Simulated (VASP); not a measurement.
**MgS: potential calculation**

- system: MgS (Fm-3m, 2 atoms in the cell)
- method: Kohn-Sham DFT of a periodic cell, PBE, VASP PAW PBE potentials, recommended, no spin polarisation (VASP 6.6.1)

The structure was built on a prototype by a generator; it need not be a known phase.

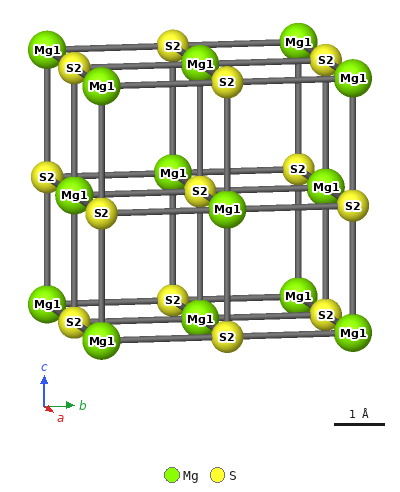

Figure 1. The structure as given in the input (ball-and-stick view of the cell 4 times as large as that of the calculation, set on its symmetry axes, seen slightly off an axis; atoms are numbered from 1 in the order of the input). Near neighbours in the crystal (not all of them lie inside the picture): Mg has 6 S at 2.59 Å; S has 6 Mg at 2.59 Å.

INCAR
```
PREC     = Accurate       # precision mode
ENCUT    = 230            # plane-wave cutoff, eV
EDIFF    = 1E-6           # SCF threshold, eV
ISMEAR   = 0              # smearing method
SIGMA    = 0.02           # smearing width, eV
LREAL    = F              # projectors in reciprocal space
LASPH    = T              # aspherical terms in the spheres
NELM     = 60             # most SCF steps
ALGO     = Normal         # electronic algorithm
ISIF     = 2              # what is computed and relaxed
LWAVE    = F              # write WAVECAR
LCHARG   = T              # write CHGCAR
GGA      = PE             # functional
LVHAR    = T
```

KPOINTS
```
Automatic mesh
0
Gamma
  10 10 10
```

POSCAR
```
MgS                                     
1.0
   -0.0000000000      2.5926812965      2.5926812965
    2.5926812965      0.0000000000      2.5926812965
    2.5926812965      2.5926812965     -0.0000000000
  Mg              S             
     1     1
Direct
     0.0000000000000000    0.0000000000000000    0.0000000000000000
     0.5000000000000000    0.5000000000000000    0.5000000000000000
```

Command:
```bash
mpirun -np 1 vasp_std > vasp.out
```

OSZICAR
```
N       E                     dE             d eps       ncg     rms          rms(c)
DAV:   1     0.990209119895E+01    0.99021E+01   -0.25296E+03   784   0.411E+02
DAV:   2    -0.852986599251E+01   -0.18432E+02   -0.17846E+02  1080   0.828E+01
DAV:   3    -0.887865208761E+01   -0.34879E+00   -0.34879E+00   896   0.149E+01
DAV:   4    -0.887979078138E+01   -0.11387E-02   -0.11387E-02  1208   0.891E-01
DAV:   5    -0.887979143231E+01   -0.65093E-06   -0.65093E-06   896   0.164E-02    0.552E+00
DAV:   6    -0.852768918922E+01    0.35210E+00   -0.89234E-01   792   0.467E+00    0.429E+00
DAV:   7    -0.848754601160E+01    0.40143E-01   -0.24531E-01   992   0.261E+00    0.253E+00
DAV:   8    -0.848766962925E+01   -0.12362E-03   -0.12889E-02   840   0.893E-01    0.763E-01
DAV:   9    -0.848756192786E+01    0.10770E-03   -0.38196E-04   992   0.151E-01    0.233E-01
DAV:  10    -0.848761380665E+01   -0.51879E-04   -0.14017E-04  1016   0.823E-02    0.187E-02
DAV:  11    -0.848761113260E+01    0.26741E-05   -0.19356E-05   976   0.224E-02    0.946E-03
DAV:  12    -0.848761094605E+01    0.18654E-06   -0.41696E-07   480   0.531E-03
   1 F= -.84876109E+01 E0= -.84876109E+01  d E =-.122644E-19
```

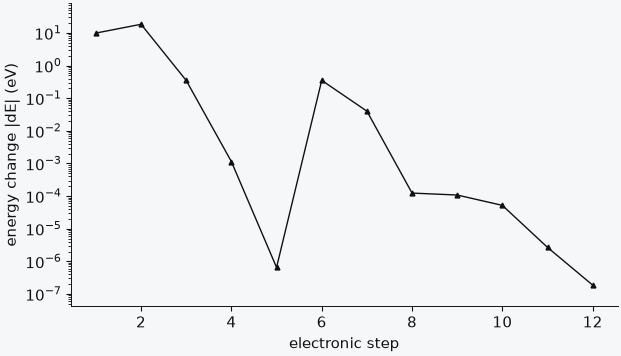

Figure 2. Convergence of the self-consistent field: energy change |dE| against the electronic step. It takes 12 electronic steps. The density is held fixed in the first few steps, and dE rises again when its update begins.

Parts of OUTCAR
```
PREC = Accurate
   ENCUT = 230
   EDIFF = 1E-6
   ISMEAR = 0
   LREAL = F
   LASPH = T
   NELM = 60
   ISIF = 2
   GGA = PE

 ion  position               nearest neighbor table
   1  0.000  0.000  0.000-   2 2.59   2 2.59   2 2.59   2 2.59   2 2.59   2 2.59
   2  0.500  0.500  0.500-   1 2.59   1 2.59   1 2.59   1 2.59   1 2.59   1 2.59

  LATTYP: Found a face centered cubic cell.
 ALAT       =     5.1853625930

  Lattice vectors:

 A1 = (   0.0000000000,   2.5926812965,   2.5926812965)
 A2 = (   2.5926812965,   0.0000000000,   2.5926812965)
 A3 = (   2.5926812965,   2.5926812965,   0.0000000000)

Analysis of symmetry for initial positions (statically):
=====================================================================
 Subroutine PRICEL returns:
 Original cell was already a primitive cell.

 Routine SETGRP: Setting up the symmetry group for a
 face centered cubic supercell.

 Subroutine GETGRP returns: Found 48 space group operations
 (whereof 48 operations were pure point group operations)
 out of a pool of 48 trial point group operations.

The static configuration has the point symmetry O_h .

Analysis of symmetry for dynamics (positions and initial velocities):
=====================================================================
 Subroutine PRICEL returns:
 Original cell was already a primitive cell.

 Routine SETGRP: Setting up the symmetry group for a
 face centered cubic supercell.

 Subroutine GETGRP returns: Found 48 space group operations
 (whereof 48 operations were pure point group operations)
 out of a pool of 48 trial point group operations.

The dynamic configuration has the point symmetry O_h .

 Subroutine INISYM returns: Found 48 space group operations
 (whereof 48 operations are pure point group operations),
 and found     1 'primitive' translations

----------------------------------------------------------------------------------------

                                     Primitive cell

  volume of cell :      34.8560

  direct lattice vectors                    reciprocal lattice vectors
     0.000000000  2.592681296  2.592681296    -0.192850545  0.192850545  0.192850545
     2.592681296  0.000000000  2.592681296     0.192850545 -0.192850545  0.192850545
     2.592681296  2.592681296  0.000000000     0.192850545  0.192850545 -0.192850545

  length of vectors
     3.666605052  3.666605052  3.666605052     0.334026942  0.334026942  0.334026942

  position of ions in fractional coordinates (direct lattice)
     0.000000000  0.000000000  0.000000000
     0.500000000  0.500000000  0.500000000

  ion indices of the primitive-cell ions
   primitive index   ion index
                 1           1
                 2           2

----------------------------------------------------------------------------------------

 KPOINTS: Automatic mesh

Automatic generation of k-mesh.
 Grid dimensions read from file:
 generate k-points for:   10   10   10

 Generating k-lattice:

  Cartesian coordinates                     Fractional coordinates (reciprocal lattice)
    -0.019285054  0.019285054  0.019285054     0.100000000  0.000000000  0.000000000
     0.019285054 -0.019285054  0.019285054     0.000000000  0.100000000  0.000000000
     0.019285054  0.019285054 -0.019285054     0.000000000  0.000000000  0.100000000

  Length of vectors
     0.033402694  0.033402694  0.033402694

  Shift w.r.t. Gamma in fractional coordinates (k-lattice)
     0.000000000  0.000000000  0.000000000

 Subroutine IBZKPT returns following result:
 ===========================================

 Found     47 irreducible k-points:

 Following reciprocal coordinates:
            Coordinates               Weight
  0.000000  0.000000  0.000000      1.000000
  0.100000  0.000000  0.000000      8.000000
  0.200000  0.000000  0.000000      8.000000
  0.300000  0.000000  0.000000      8.000000
  0.400000  0.000000  0.000000      8.000000
  0.500000  0.000000  0.000000      4.000000
  0.100000  0.100000  0.000000      6.000000
  0.200000  0.100000  0.000000     24.000000
  0.300000  0.100000  0.000000     24.000000
  0.400000  0.100000  0.000000     24.000000
  0.500000  0.100000  0.000000     24.000000
 -0.400000  0.100000  0.000000     24.000000
 -0.300000  0.100000  0.000000     24.000000
 -0.200000  0.100000  0.000000     24.000000
 -0.100000  0.100000  0.000000     12.000000
  0.200000  0.200000  0.000000      6.000000
  0.300000  0.200000  0.000000     24.000000
  0.400000  0.200000  0.000000     24.000000
  0.500000  0.200000  0.000000     24.000000
 -0.400000  0.200000  0.000000     24.000000
 -0.300000  0.200000  0.000000     24.000000
 -0.200000  0.200000  0.000000     12.000000
  0.300000  0.300000  0.000000      6.000000
  0.400000  0.300000  0.000000     24.000000
 [... further k-points ...]
   k-points           NKPTS =     47   k-points in BZ     NKDIM =     47   number of bands    NBANDS=      8
   number of dos      NEDOS =    301   number of ions     NIONS =      2
   total plane-waves  NPLWV =   5832
   dimension x,y,z NGX =    18 NGY =   18 NGZ =   18
   dimension x,y,z NGXF=    36 NGYF=   36 NGZF=   36
   ions per type =               1   1
   NGX,Y,Z   is equivalent  to a cutoff of   8.16,  8.16,  8.16 a.u.
   NGXF,Y,Z  is equivalent  to a cutoff of  16.32, 16.32, 16.32 a.u.
 SYSTEM =  unknown system
   PREC   = accura    normal or accurate (medium, high low for compatibility)
   ISTART =      0    job   : 0-new  1-cont  2-samecut
   ICHARG =      2    charge: 1-file 2-atom 10-const
   ISPIN  =      1    spin polarized calculation?
   LNONCOLLINEAR =      F non collinear calculations
   LSORBIT =      F    spin-orbit coupling
   LASPH  =      T    aspherical Exc in radial PAW
   ENCUT  =  230.0 eV  16.90 Ry    4.11 a.u.   4.53  4.53  4.53*2*pi/ulx,y,z
   NELM   =     60;   NELMIN=  2; NELMDL= -5     # of ELM steps
   EDIFF  = 0.1E-05   stopping-criterion for ELM
   LREAL  =      F    real-space projection
   EDIFFG = 0.1E-04   stopping-criterion for IOM
   NSW    =      0    number of steps for IOM
   IBRION =     -1    ionic relax: 0-MD 1-quasi-New 2-CG
   NFREE  =      0    steps in history (QN), initial steepest desc. (CG)
   ISIF   =      2    stress and relaxation
   ISYM   =      2    0-nonsym 1-usesym 2-fastsym
   POTIM  = 0.5000    time-step for ionic-motion
   TEBEG  =    0.0;   TEEND  =   0.0 temperature during run
   PSTRESS=    0.0 pullay stress
   NELECT =       8.0000    total number of electrons
   NUPDOWN=      -1.0000    fix difference up-down
   EMIN   =  10.00;   EMAX   =-10.00  energy-range for DOS
   EFERMI =   0.00;   METHOD = LEGACY
   ISMEAR =     0;   SIGMA  =   0.02  broadening in eV -4-tet -1-fermi 0-gaus
   EFERMI_NEDOS =   21; number of points for ismear=-14 and -15
   IALGO  =     38    algorithm
   IMIX   =      4    mixing-type and parameters
     AMIX     =   0.40;   BMIX     =  1.00
     AMIX_MAG =   1.60;   BMIX_MAG =  1.00
  volume/ion in A,a.u.               =      17.43       117.61
  Fermi-wavevector in a.u.,A,eV,Ry     =   1.002334  1.894136 13.669406  1.004673
  Thomas-Fermi vector in A             =   2.134814
   LORBIT       =      0    0 simple, 1 ext, 2 COOP (PROOUT), +10 PAW based schemes
   GGA     = PE    functional components
   LHFCALC =     F    Hartree Fock is set to
   AEXX    =    0.0000 exact exchange contribution
   IVDW    =     0    specifies the selected vdW correction
   LEPSILON=     F    determine dielectric tensor
   LRPA    =     F    only Hartree local field effects (RPA)
 non-spin polarized calculation
 Gauss-broadening in eV      SIGMA  =   0.02
  energy-cutoff  :      230.00
  volume of cell :       34.86
 maximum number of plane-waves:       291
   NGX =  9   NGY =  9   NGZ =  9

 number of electron       8.0000007 magnetization

 Free energy of the ion-electron system (eV)
  ---------------------------------------------------
  ext. energy  EPLUGINS =         0.00000000
  ---------------------------------------------------
  free energy    TOTEN  =        -8.48761095 eV

  energy without entropy =       -8.48761095  energy(sigma->0) =       -8.48761095

 E-fermi :   3.9449     XC(G=0):  -9.7298

 val. band max:        3.8256012473   @ k =   0.0000   0.0000   0.0000
 cond. band min:       6.6335825625   @ k =   0.5000   0.5000   0.0000
 fundamental gap:      2.8079813152
 Fermi energy:         3.9448549317

 k-point     1 :       0.0000    0.0000    0.0000
  band No.  band energies     occupation
      1      -8.9146      2.00000
      2       3.8256      2.00000
      3       3.8256      2.00000
      4       3.8256      2.00000
      5       7.6086      0.00000
      6      11.8290      0.00000
      7      11.8290      0.00000
      8      11.8290      0.00000

 k-point     2 :       0.1000    0.0000    0.0000
  band No.  band energies     occupation
      1      -8.8155      2.00000
      2       3.0951      2.00000
      3       3.7590      2.00000
      4       3.7590      2.00000
      5       8.1911      0.00000
      6      11.5585      0.00000
      7      12.0164      0.00000
      8      12.0164      0.00000

 k-point     3 :       0.2000    0.0000    0.0000
  band No.  band energies     occupation
      1      -8.5361      2.00000
      2       1.6997      2.00000
      3       3.5953      2.00000
      4       3.5953      2.00000
      5       8.8216      0.00000
      6      11.7045      0.00000
      7      11.9913      0.00000
      8      11.9913      0.00000

 k-point     4 :       0.3000    0.0000    0.0000
  band No.  band energies     occupation
      1      -8.1378      2.00000
      2       0.3346      2.00000
      3       3.4051      2.00000
      4       3.4051      2.00000
      5       8.7259      0.00000
      6      11.3950      0.00000
      7      11.3950      0.00000
      8      12.8470      0.00000

 k-point     5 :       0.4000    0.0000    0.0000
  band No.  band energies     occupation
      1      -7.7527      2.00000
      2      -0.6734      2.00000
      3       3.2715      2.00000
      4       3.2715      2.00000
      5       8.4944      0.00000
      6      10.9425      0.00000
      7      10.9426      0.00000
      8      13.8815      0.00000

 [... the levels of 18 k-points are left out ...]

 k-point    24 :       0.4000    0.3000    0.0000
  band No.  band energies     occupation
      1      -7.6096      2.00000
      2       0.1922      2.00000
      3       2.1652      2.00000
      4       2.4420      2.00000
      5       7.8121      0.00000
      6       9.0580      0.00000
      7      13.4145      0.00000
      8      14.4464      0.00000

 [... further k-points ...]

------------------------ aborting loop because EDIFF is reached ----------------------------------------

  FORCE on cell =-STRESS in cart. coord.  units (eV):
  Direction    XX          YY          ZZ          XY          YZ          ZX
  --------------------------------------------------------------------------------------
  -------------------------------------------------------------------------------------
  Total       -0.0042528     -0.0042528     -0.0042528     -0.0000000      0.0000000     -0.0000000
  in kB       -0.1954805     -0.1954805     -0.1954805     -0.0000000      0.0000000     -0.0000000
  external PRESSURE =      -0.1954805 kB  Pullay stress =       0.0000000 kB

 VOLUME and BASIS-vectors are now :
 -----------------------------------------------------------------------------
  energy-cutoff  :      230.00
  volume of cell :       34.86
      direct lattice vectors                 reciprocal lattice vectors
     0.000000000  2.592681296  2.592681296    -0.192850545  0.192850545  0.192850545
     2.592681296  0.000000000  2.592681296     0.192850545 -0.192850545  0.192850545
     2.592681296  2.592681296  0.000000000     0.192850545  0.192850545 -0.192850545

 POSITION                                       TOTAL-FORCE (eV/Angst)
 -----------------------------------------------------------------------------------
      0.00000      0.00000      0.00000        -0.000000     -0.000000     -0.000000
      2.59268      2.59268      2.59268         0.000000      0.000000      0.000000
 -----------------------------------------------------------------------------------
    total drift:                               -0.000000     -0.000000     -0.000000

  FREE ENERGIE OF THE ION-ELECTRON SYSTEM (eV)
  ---------------------------------------------------
  free  energy   TOTEN  =        -8.4876109461 eV

  energy  without entropy=       -8.4876109461  energy(sigma->0) =       -8.48761095
```

CONTCAR
```
MgS
   1.00000000000000
     0.0000000000000000    2.5926812964999999    2.5926812964999999
     2.5926812964999999    0.0000000000000000    2.5926812964999999
     2.5926812964999999    2.5926812964999999    0.0000000000000000
  Mg              S
     1     1
Direct
     0.0000000000000000    0.0000000000000000    0.0000000000000000
     0.5000000000000000    0.5000000000000000    0.5000000000000000

  0.00000000E+00  0.00000000E+00  0.00000000E+00
  0.00000000E+00  0.00000000E+00  0.00000000E+00
```

Results in brief

- outcome: converged
- space group (tolerance 0.01 Å): Fm-3m (225)
- electrons treated: 8
- free energy: −8.4876 eV
- Fermi energy: 3.945 eV
- gap on the k-point mesh: 2.81 eV
- pressure: −0.02 GPa
- largest force (length of the vector): under 0.001 eV/Å
- hardware: 1 thread of Intel Xeon (Sapphire Rapids), 64 GiB of memory available, shared host
- wall time: 7.2 s (CPU time 3.1 s; the host was busy)
- peak memory: 0.11 GiB

Follow-up:

There is a fault in the input of the VASP run above. ENCUT = 230 eV lies below the default cutoff (ENMAX) of the S potential. An incomplete basis shows most in the stress, where it acts as a false pressure (Pulay stress), and so also in a relaxed cell. The usual choice for stresses is about 1.3 times the largest ENMAX.

The run was repeated with this line in the INCAR, all else as before:

```
ENCUT = 340
```

|  | first run | second run |
| --- | --- | --- |
| pressure (GPa) | -0.02 | 1.71 |
| gap on the k mesh (eV) | 2.81 | 2.80 |

With the change the pressure rises by 1.73 GPa. As far as this setting goes, the second run's values are the better ones. The other settings and the input cell are as before, and weren't tested.

Both runs used VASP 6.6.1, the later one in a build with local bug fixes that don't change this comparison. The second took 3.8 s on one core of an Intel Xeon 6975P-C, on a shared host.
